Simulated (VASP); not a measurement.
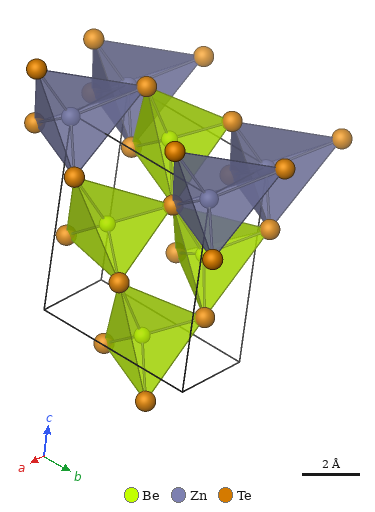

A crystal of Be$_{3}$ZnTe$_{4}$ (a generated structure, set up in P1), before the relaxation. A polyhedral model of the cell of the calculation, reduced to other axes, seen slightly off an axis. Lengths and directions refer to the drawn axes.

The run lets cell and atoms move.

All numbers below come from Kohn-Sham DFT of a periodic cell, PBE, VASP PAW PBE potentials, recommended in VASP.

Input
```
PREC     = Normal         # precision mode
ENCUT    = 520            # plane-wave cutoff, eV
EDIFF    = 1E-5           # SCF threshold, eV
ISMEAR   = 0              # smearing method
SIGMA    = 0.05           # smearing width, eV
LREAL    = Auto         
LASPH    = T              # aspherical terms in the spheres
NELM     = 80             # most SCF steps
ALGO     = Fast           # electronic algorithm
ISIF     = 3              # what is computed and relaxed
LWAVE    = F              # write WAVECAR
LCHARG   = F              # write CHGCAR
GGA      = PE             # functional
IBRION   = 2              # ionic algorithm
NSW      = 110            # ionic steps
EDIFFG   = -0.03          # ionic threshold
ISYM     = 0            
KPAR     = 2
```

Command:
```bash
cat potpaw_PBE.64/Be/POTCAR potpaw_PBE.64/Zn/POTCAR potpaw_PBE.64/Te/POTCAR > POTCAR
mpirun -np 2 vasp_std > vasp.out
```

The structure:
```
Be Zn Te
1.0
    -2.80321    2.91615    5.84227
     2.87660   -2.93807    5.89006
     2.76902    2.90388   -5.85326
Be Zn Te
3 1 4
Cartesian
  2.7324 2.8762 0.0122
  -0.0727 2.9199 2.7783
  2.7697 -0.0337 2.9666
  -2.7385 2.9555 5.7540
  1.3928 1.4424 -1.4849
  1.2825 1.4551 4.2877
  1.4281 4.3189 1.3059
  3.9050 1.5637 1.7120
```

Question: What does the optimiser find from here?

Answer: The largest move relative to the cell is that of a Te atom, 0.26 Å along [1 −2 −3]. By element the largest moves are Te 0.26 Å, Zn 0.15 Å, Be 0.11 Å. Cell: a 5.646 → 5.803 Å (+2.8 %), b 5.820 → 5.802 Å (−0.3 %), c 7.097 → 7.098 Å (0.0 %), β 112.5° → 114.2°, γ 90.7° → 90.0°. Volume +1.1 %. Near-neighbour distances that change, for instance: Te–Zn 2.966 → 2.642 Å, Te–Zn 2.384 → 2.643 Å, Be–Te 2.327 → 2.476 Å, Te–Zn 2.510 → 2.642 Å. Bond angles that change, for instance: Te–Be–Te 99.6° → 108.0°, Be–Te–Be 120.6° → 112.7°, Be–Te–Zn 98.0° → 105.9°. Within 0.06 Å the space group is P1 at the start and I-42m at the end; at a tighter tolerance it can be lower. Over 17 geometry steps the energy falls by 99.8 meV per atom. The largest force component goes from 1.8 to 0.018 eV/Å. Pressure: 1.90 GPa at the start and −0.04 GPa at the end.

The end point in the same view:

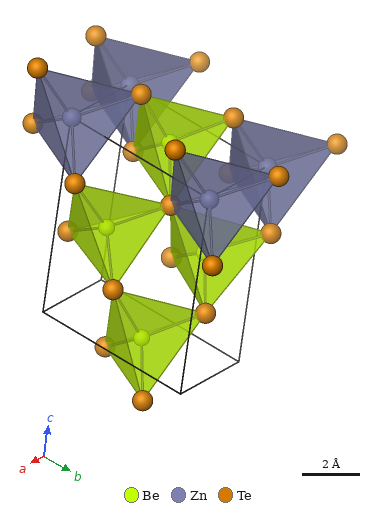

The PBE cell relaxation behind this (8 atoms in its input) needed 4.4 min on 2 MPI ranks of Intel Xeon 6975P-C (Granite Rapids). The host was shared with other jobs.

Refining the calculation:

The output of the VASP run above holds a warning:

```
You have a (more or less) 'small supercell' and for smaller cells
it is recommended to use the reciprocal-space projection scheme!
The real-space optimization is not efficient for small cells and it
is also less accurate ...
Therefore, set LREAL=.FALSE. in the INCAR file.
```

LREAL = Auto evaluates the projectors on a real-space grid. That approximation is meant to save time in large cells, and LREAL = .FALSE. avoids its error.

So the calculation was run again with this line in the INCAR, and nothing else changed:

```
LREAL = .FALSE.
```

The warning no longer appears.

|  | first run | second run |
| --- | --- | --- |
| relaxed length of the third cell vector (Å) | 7.098 | 7.093 |

Here the values hardly move, which could only be known by checking. The table's cell vectors are those of the input file, which needn't be the axes named or drawn above.

Both runs used VASP 6.6.1, the later one in a build with local bug fixes. The second took 9.5 min on one core of an Intel Xeon 6975P-C, on a shared host.
